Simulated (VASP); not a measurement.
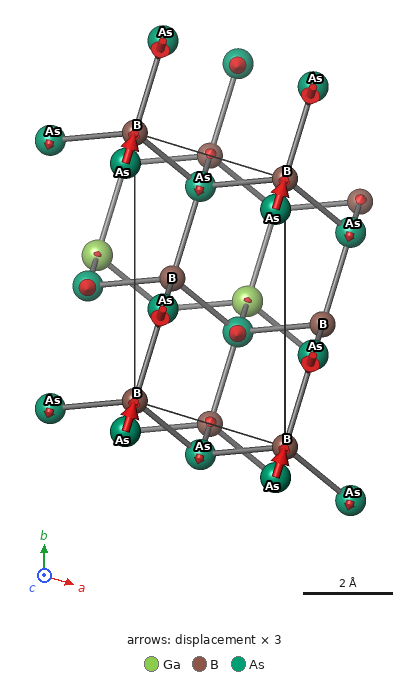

A relaxation of a crystal of GaB3As4 (a generated structure, set up in Cm). The starting structure is drawn; red arrows show the displacements (the part carried along by the change of the cell is left out), magnified 3 times.

A ball-and-stick model of the cell of the calculation, seen along the c axis.

The run lets cell and atoms move.

Computed with Kohn-Sham DFT of a periodic cell, PBEsol, VASP PAW PBE potentials, recommended in VASP.

Input
```
ALGO     = Fast           # electronic algorithm
EDIFF    = 1E-6           # SCF threshold, eV
EDIFFG   = -0.01          # ionic threshold
ENCUT    = 200            # plane-wave cutoff, eV
GGA      = PS             # functional
IBRION   = 2              # ionic algorithm
ISIF     = 3              # what is computed and relaxed
ISMEAR   = 0              # smearing method
KPAR     = 2            
LASPH    = True           # aspherical terms in the spheres
LCHARG   = False          # write CHGCAR
LREAL    = False          # projectors in reciprocal space
LWAVE    = False          # write WAVECAR
NELM     = 60             # most SCF steps
NSW      = 40             # ionic steps
PREC     = Accurate       # precision mode
SIGMA    = 0.02           # smearing width, eV
```

Command:
```bash
cat potpaw_PBE.64/Ga_d/POTCAR potpaw_PBE.64/B/POTCAR potpaw_PBE.64/As/POTCAR > POTCAR
mpirun -np 2 vasp_std > vasp.out
```

### What happened in the run?

After 20 geometry steps the energy has fallen by 233 meV per atom. The largest force component goes from 4.8 to 0.0094 eV/Å. The pressure goes from −10.81 to 0.00 GPa. The largest moves relative to the cell, 0.24 Å, are those of As atoms. By element the largest moves are As 0.24 Å, B 0.08 Å, Ga 0.04 Å. The drawn cell changes as follows: a 3.550 → 3.429 Å (−3.4 %), b 6.149 → 5.973 Å (−2.8 %), c 6.149 → 6.005 Å (−2.3 %), α 99.6° → 99.3°, γ 106.8° → 106.7°; the volume changes by −8.2 %. Among the contacts that change: As–As 3.550 → 3.157 Å, As–B 2.174 → 1.995 Å, As–B 2.174 → 2.026 Å, As–Ga 2.174 → 2.319 Å. Among the angles between lasting bonds that change: Ga–As–Ga 109.5° → 97.8°, As–Ga–As 109.5° → 97.8°, B–As–B 109.5° → 118.2°. The space group stays Cm (No. 8).

The PBEsol cell relaxation behind this (8 atoms in its input) needed 2.2 min of wall time on 2 MPI ranks of Intel Xeon 6975P-C (Granite Rapids). The host was shared with other jobs, which can slow a run.

Refining the calculation:

A setting needs another look in the VASP run above. ENCUT = 200 eV lies below the default cutoff (ENMAX) of the B potential. An incomplete basis shows most in the stress, where it acts as a false pressure (Pulay stress), and so also in a relaxed cell. The usual choice for stresses is about 1.3 times the largest ENMAX.

The run was repeated with this line in the INCAR, all else as before:

```
ENCUT = 420
```

|  | first run | second run |
| --- | --- | --- |
| relaxed volume per atom (Å³) | 14.51 | 15.65 |
| relaxed length of the first cell vector (Å) | 3.429 | 3.514 |
| relaxed length of the second cell vector (Å) | 5.973 | 6.117 |
| relaxed length of the third cell vector (Å) | 6.005 | 6.167 |
| gap on the k mesh (eV) | 0.22 | 0.43 |

With the change the relaxed volume per atom grows by 1.14 Å³ (7.9 %) and the gap rises by 0.21 eV. As far as this setting goes, the second run's values are the better ones. The other settings and the input cell are as before, and weren't tested. The table's cell vectors are those of the input file, which needn't be the axes named or drawn above.

Both runs used VASP 6.6.1, the later one in a build with local bug fixes that don't change this comparison. The second took 36 min on one core of an Intel Xeon Platinum 8375C, on a shared host.
